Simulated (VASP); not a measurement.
## SiC: geometry relaxation (part 3 of 3)

The same run, continued: SiC (P6₃mc, 4 atoms in the cell); Kohn-Sham DFT of a periodic cell, PBE, VASP PAW PBE potentials, recommended, no spin polarisation (VASP 6.6.1); cutoff 350 eV, 12×12×6 k-mesh, Gaussian smearing of 0.02 eV. The structure derives from an entry of the Crystallography Open Database.

Geometry of the input (Å; fractional positions):
```
3.0760  0.0000  0.0000
-1.5380  2.6639  0.0000
0.0000  0.0000  5.0480
Si 0.3333  0.6667  0.0000
Si 0.6667  0.3333  0.5000
C  0.3333  0.6667  0.3850
C  0.6667  0.3333  0.8850
```

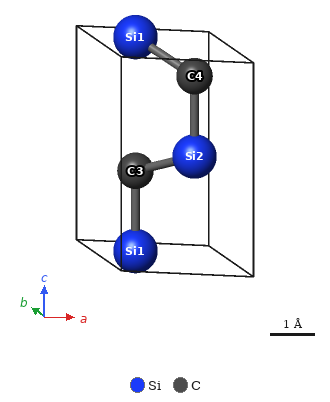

Fig. 1: The geometry at step 3, counting from 0 (ball-and-stick view of the cell of the calculation, seen slightly off an axis; atoms are numbered from 1 in the order of the input).

**Parts of OUTCAR, continued**
```
 -----------------------------------------------------------------------------------
    total drift:                               -0.000004      0.000002      0.000224

  FREE ENERGIE OF THE ION-ELECTRON SYSTEM (eV)
  ---------------------------------------------------
  free  energy   TOTEN  =       -30.1160796521 eV

  energy  without entropy=      -30.1160796521  energy(sigma->0) =      -30.11607965

--------------------------------------- Ionic step        5  -------------------------------------------

 number of electron      16.0000000 magnetization

------------------------ aborting loop because EDIFF is reached ----------------------------------------

  FORCE on cell =-STRESS in cart. coord.  units (eV):
  Direction    XX          YY          ZZ          XY          YZ          ZX
  --------------------------------------------------------------------------------------
  -------------------------------------------------------------------------------------
  Total        0.0475963      0.0475963      0.0789579      0.0000000      0.0000000     -0.0000000
  in kB        1.8460861      1.8460861      3.0624910      0.0000000      0.0000000     -0.0000000
  external PRESSURE =       2.2515544 kB  Pullay stress =       0.0000000 kB

 VOLUME and BASIS-vectors are now :
 -----------------------------------------------------------------------------
  energy-cutoff  :      350.00
  volume of cell :       41.31
      direct lattice vectors                 reciprocal lattice vectors
     3.074872483  0.000000000 -0.000000000     0.325216738  0.187763972 -0.000000000
    -1.537436242  2.662917682 -0.000000000    -0.000000000  0.375527943  0.000000000
     0.000000000  0.000000000  5.044831342    -0.000000000  0.000000000  0.198222682

 POSITION                                       TOTAL-FORCE (eV/Angst)
 -----------------------------------------------------------------------------------
     -0.00000      1.77528      0.02314        -0.000000     -0.000000     -0.002063
      1.53744      0.88764      2.54556         0.000000     -0.000000     -0.002063
     -0.00000      1.77528      1.91912         0.000000      0.000000      0.002063
      1.53744      0.88764      4.44153        -0.000000     -0.000000      0.002063
 -----------------------------------------------------------------------------------
    total drift:                               -0.000004      0.000002      0.000144

  FREE ENERGIE OF THE ION-ELECTRON SYSTEM (eV)
  ---------------------------------------------------
  free  energy   TOTEN  =       -30.1162325491 eV

  energy  without entropy=      -30.1162325491  energy(sigma->0) =      -30.11623255

--------------------------------------- Ionic step        6  -------------------------------------------

 number of electron      16.0000000 magnetization

------------------------ aborting loop because EDIFF is reached ----------------------------------------

  FORCE on cell =-STRESS in cart. coord.  units (eV):
  Direction    XX          YY          ZZ          XY          YZ          ZX
  --------------------------------------------------------------------------------------
  -------------------------------------------------------------------------------------
  Total       -0.0403328     -0.0403328     -0.0756488      0.0000000      0.0000000      0.0000000
  in kB       -1.5615495     -1.5615495     -2.9288651      0.0000000      0.0000000      0.0000000
  external PRESSURE =      -2.0173214 kB  Pullay stress =       0.0000000 kB

 VOLUME and BASIS-vectors are now :
 -----------------------------------------------------------------------------
  energy-cutoff  :      350.00
  volume of cell :       41.38
      direct lattice vectors                 reciprocal lattice vectors
     3.076260657  0.000000000 -0.000000000     0.325069983  0.187679242 -0.000000000
    -1.538130329  2.664119876  0.000000000    -0.000000000  0.375358485  0.000000000
     0.000000000  0.000000000  5.049359337     0.000000000 -0.000000000  0.198044927

 POSITION                                       TOTAL-FORCE (eV/Angst)
 -----------------------------------------------------------------------------------
     -0.00000      1.77608      0.02314         0.000000     -0.000000      0.002924
      1.53813      0.88804      2.54782         0.000000      0.000000      0.002924
     -0.00000      1.77608      1.92087        -0.000000      0.000000     -0.002924
      1.53813      0.88804      4.44554         0.000000     -0.000000     -0.002924
 -----------------------------------------------------------------------------------
    total drift:                               -0.000004      0.000002      0.000013

  FREE ENERGIE OF THE ION-ELECTRON SYSTEM (eV)
  ---------------------------------------------------
  free  energy   TOTEN  =       -30.1162343538 eV

  energy  without entropy=      -30.1162343538  energy(sigma->0) =      -30.11623435

--------------------------------------- Ionic step        7  -------------------------------------------

 number of electron      16.0000000 magnetization

 Free energy of the ion-electron system (eV)
  ---------------------------------------------------
  ext. energy  EPLUGINS =         0.00000000
  ---------------------------------------------------
  free energy    TOTEN  =       -30.11626055 eV

  energy without entropy =      -30.11626055  energy(sigma->0) =      -30.11626055

 E-fermi :   8.3458     XC(G=0): -11.3520

 val. band max:        8.2629518934   @ k =   0.0000   0.0000   0.0000
 cond. band min:      10.5469200717   @ k =   0.3333   0.3333   0.0000
 fundamental gap:      2.2839681783
 Fermi energy:         8.3457976507

 k-point     1 :       0.0000    0.0000    0.0000
  band No.  band energies     occupation
      1      -7.3165      2.00000
      2      -3.7529      2.00000
      3      -0.4342      2.00000
      4       6.9496      2.00000
      5       6.9496      2.00000
      6       8.1561      2.00000
      7       8.2630      2.00000
      8       8.2630      2.00000
      9      13.0673      0.00000
     10      14.4638      0.00000
     11      14.9367      0.00000
     12      14.9367      0.00000

 k-point     2 :       0.0833   -0.0000    0.0000
  band No.  band energies     occupation
      1      -7.1960      2.00000
      2      -3.6502      2.00000
      3      -0.3239      2.00000
      4       6.2633      2.00000
      5       6.7400      2.00000
      6       7.8063      2.00000
      7       8.0805      2.00000
      8       8.2006      2.00000
      9      13.4791      0.00000
     10      14.4622      0.00000
     11      14.9528      0.00000
     12      15.1876      0.00000

 k-point     3 :       0.1667   -0.0000    0.0000
  band No.  band energies     occupation
      1      -6.8377      2.00000
      2      -3.3511      2.00000
      3      -0.0005      2.00000
      4       4.7724      2.00000
      5       6.2591      2.00000
      6       6.6881      2.00000
      7       7.7957      2.00000
      8       7.9813      2.00000
      9      13.1442      0.00000
     10      15.0346      0.00000
     11      15.3809      0.00000
     12      15.5863      0.00000

 k-point     4 :       0.2500    0.0000    0.0000
  band No.  band energies     occupation
      1      -6.2528      2.00000
      2      -2.8928      2.00000
      3       0.4901      2.00000
      4       3.1502      2.00000
      5       5.3004      2.00000
      6       5.7414      2.00000
      7       7.2519      2.00000
      8       7.6669      2.00000
      9      12.3214      0.00000
     10      14.1215      0.00000
     11      15.5168      0.00000
     12      15.9286      0.00000

 k-point     5 :       0.3333    0.0000    0.0000
  band No.  band energies     occupation
      1      -5.4694      2.00000
      2      -2.3982      2.00000
      3       0.8241      2.00000
      4       2.0455      2.00000
      5       3.8899      2.00000
      6       5.3131      2.00000
      7       6.4305      2.00000
      8       7.3613      2.00000
      9      11.6390      0.00000
     10      13.1792      0.00000
     11      15.4680      0.00000
     12      15.7219      0.00000

 [... the levels of 18 k-points are left out ...]

 k-point    24 :       0.3333    0.0000    0.1667
  band No.  band energies     occupation
      1      -5.3414      2.00000
      2      -2.7894      2.00000
      3       0.9332      2.00000
      4       2.6220      2.00000
      5       3.4810      2.00000
      6       5.4135      2.00000
      7       6.6614      2.00000
      8       7.1671      2.00000
      9      11.6581      0.00000
     10      12.7599      0.00000
     11      15.1070      0.00000
     12      16.1170      0.00000

 [... further k-points ...]

------------------------ aborting loop because EDIFF is reached ----------------------------------------

  FORCE on cell =-STRESS in cart. coord.  units (eV):
  Direction    XX          YY          ZZ          XY          YZ          ZX
  --------------------------------------------------------------------------------------
  -------------------------------------------------------------------------------------
  Total        0.0031543      0.0031543     -0.0005517      0.0000000      0.0000000      0.0000000
  in kB        0.1222344      0.1222344     -0.0213795      0.0000000      0.0000000      0.0000000
  external PRESSURE =       0.0743631 kB  Pullay stress =       0.0000000 kB

 VOLUME and BASIS-vectors are now :
 -----------------------------------------------------------------------------
  energy-cutoff  :      350.00
  volume of cell :       41.35
      direct lattice vectors                 reciprocal lattice vectors
     3.075568764  0.000000000 -0.000000000     0.325143112  0.187721464 -0.000000000
    -1.537784382  2.663520679  0.000000000    -0.000000000  0.375442927  0.000000000
     0.000000000  0.000000000  5.047102497     0.000000000  0.000000000  0.198133484

 POSITION                                       TOTAL-FORCE (eV/Angst)
 -----------------------------------------------------------------------------------
     -0.00000      1.77568      0.02314         0.000000      0.000000      0.000520
      1.53778      0.88784      2.54669        -0.000000     -0.000000      0.000520
     -0.00000      1.77568      1.91999        -0.000000     -0.000000     -0.000520
      1.53778      0.88784      4.44355         0.000000      0.000000     -0.000520
 -----------------------------------------------------------------------------------
    total drift:                               -0.000004      0.000002     -0.000047

  FREE ENERGIE OF THE ION-ELECTRON SYSTEM (eV)
  ---------------------------------------------------
  free  energy   TOTEN  =       -30.1162605459 eV

  energy  without entropy=      -30.1162605459  energy(sigma->0) =      -30.11626055

 reached required accuracy - stopping structural energy minimisation
```

**CONTCAR**
```
SiC
   1.00000000000000
     3.0755687644585104    0.0000000000000000   -0.0000000000000000
    -1.5377843822292552    2.6635206790670387    0.0000000000000000
     0.0000000000000000    0.0000000000000000    5.0471024967256000
  Si              C
     2     2
Direct
     0.3333333300000021    0.6666666699999979    0.0045847618214650
     0.6666666699999979    0.3333333300000021    0.5045847618214651
     0.3333333300000021    0.6666666699999979    0.3804152381785330
     0.6666666699999979    0.3333333300000021    0.8804152381785330

  0.00000000E+00  0.00000000E+00  0.00000000E+00
  0.00000000E+00  0.00000000E+00  0.00000000E+00
  0.00000000E+00  0.00000000E+00  0.00000000E+00
  0.00000000E+00  0.00000000E+00  0.00000000E+00
```

**Trajectory as extended XYZ (Å, eV, eV/Å), 7 frames, from step=0 to step=6**
```
4
Lattice="3.0760 0.0000 0.0000 -1.5380 2.6639 0.0000 0.0000 0.0000 5.0480" Properties=species:S:1:pos:R:3:forces:R:3 step=0 energy=-30.08040
Si    0.0000    1.7759    0.0000    0.0000   0.0000   0.7470
Si    1.5380    0.8880    2.5240    0.0000   0.0000   0.7470
C     0.0000    1.7759    1.9435    0.0000   0.0000  -0.7470
C     1.5380    0.8880    4.4675    0.0000   0.0000  -0.7470
4
Lattice="3.0929 0.0000 0.0000 -1.5465 2.6786 -0.0000 0.0000 0.0000 5.0010" Properties=species:S:1:pos:R:3:forces:R:3 step=1 energy=-30.08438
Si    0.0000    1.7857    0.0357    0.0000   0.0000  -0.6649
Si    1.5465    0.8929    2.5362    0.0000   0.0000  -0.6649
C     0.0000    1.7857    1.8897    0.0000   0.0000   0.6649
C     1.5465    0.8929    4.3902    0.0000   0.0000   0.6649
4
Lattice="3.0850 0.0000 0.0000 -1.5425 2.6717 -0.0000 0.0000 0.0000 5.0230" Properties=species:S:1:pos:R:3:forces:R:3 step=2 energy=-30.11318
Si    0.0000    1.7811    0.0189    0.0000   0.0000   0.0705
Si    1.5425    0.8906    2.5304    0.0000   0.0000   0.0705
C     0.0000    1.7811    1.9150    0.0000   0.0000  -0.0705
C     1.5425    0.8906    4.4265    0.0000   0.0000  -0.0705
4
Lattice="3.0726 0.0000 -0.0000 -1.5363 2.6610 -0.0000 0.0000 0.0000 5.0497" Properties=species:S:1:pos:R:3:forces:R:3 step=3 energy=-30.11608
Si    0.0000    1.7740    0.0241    0.0000   0.0000  -0.0184
Si    1.5363    0.8870    2.5489    0.0000   0.0000  -0.0184
C     0.0000    1.7740    1.9200    0.0000   0.0000   0.0184
C     1.5363    0.8870    4.4449    0.0000   0.0000   0.0184
4
Lattice="3.0749 0.0000 -0.0000 -1.5374 2.6629 -0.0000 0.0000 0.0000 5.0448" Properties=species:S:1:pos:R:3:forces:R:3 step=4 energy=-30.11623
Si    0.0000    1.7753    0.0231    0.0000   0.0000  -0.0021
Si    1.5374    0.8876    2.5456    0.0000   0.0000  -0.0021
C     0.0000    1.7753    1.9191    0.0000   0.0000   0.0021
C     1.5374    0.8876    4.4415    0.0000   0.0000   0.0021
4
Lattice="3.0763 0.0000 -0.0000 -1.5381 2.6641 0.0000 0.0000 0.0000 5.0494" Properties=species:S:1:pos:R:3:forces:R:3 step=5 energy=-30.11623
Si    0.0000    1.7761    0.0231    0.0000   0.0000   0.0029
Si    1.5381    0.8880    2.5478    0.0000   0.0000   0.0029
C     0.0000    1.7761    1.9209    0.0000   0.0000  -0.0029
C     1.5381    0.8880    4.4455    0.0000   0.0000  -0.0029
4
Lattice="3.0756 0.0000 -0.0000 -1.5378 2.6635 0.0000 0.0000 0.0000 5.0471" Properties=species:S:1:pos:R:3:forces:R:3 step=6 energy=-30.11626
Si    0.0000    1.7757    0.0231    0.0000   0.0000   0.0005
Si    1.5378    0.8878    2.5467    0.0000   0.0000   0.0005
C     0.0000    1.7757    1.9200    0.0000   0.0000  -0.0005
C     1.5378    0.8878    4.4435    0.0000   0.0000  -0.0005
```

**Summary**

- outcome: converged
- space group (tolerance 0.01 Å): P6₃mc (186)
- electrons treated: 16
- free energy: −30.1163 eV
- Fermi energy: 8.346 eV
- gap on the k-point mesh: 2.28 eV
- pressure: 0.01 GPa
- final volume: 41.35 Å³
- largest force (length of the vector) at the end: 0.001 eV/Å
- final cell: a = 3.076 Å, b = 3.076 Å, c = 5.047 Å, α = 90.00°, β = 90.00°, γ = 120.00°
- hardware: 4 threads of Intel Xeon @ 2.50GHz (Skylake/Cascade Lake), 64 GiB of memory available, shared host
- wall time: 24 s (CPU time 81 s)
- peak memory: 0.13 GiB

Refining the calculation:

A setting needs another look in the VASP run above. ENCUT = 350 eV lies below the default cutoff (ENMAX) of the C potential. An incomplete basis shows most in the stress, where it acts as a false pressure (Pulay stress), and so also in a relaxed cell. The usual choice for stresses is about 1.3 times the largest ENMAX.

The run was repeated with this line in the INCAR, all else as before:

```
ENCUT = 520
```

|  | first run | second run |
| --- | --- | --- |
| relaxed volume per atom (Å³) | 10.34 | 10.50 |
| relaxed length of the first cell vector (Å) | 3.076 | 3.092 |
| relaxed length of the third cell vector (Å) | 5.047 | 5.074 |
| gap on the k mesh (eV) | 2.28 | 2.30 |

With the change the relaxed volume per atom grows by 0.16 Å³ (1.5 %). As far as this setting goes, the second run's values are the better ones. The other settings and the input cell are as before, and weren't tested.

Both runs used VASP 6.6.1, the later one in a build with local bug fixes that don't change this comparison. The second took 56 s on one core of an Intel Xeon 6975P-C, on a shared host.

The calculation was started with:

```sh
cat potpaw_PBE.64/Si/POTCAR potpaw_PBE.64/C/POTCAR > POTCAR
mpirun -np 4 vasp_std > vasp.out
```
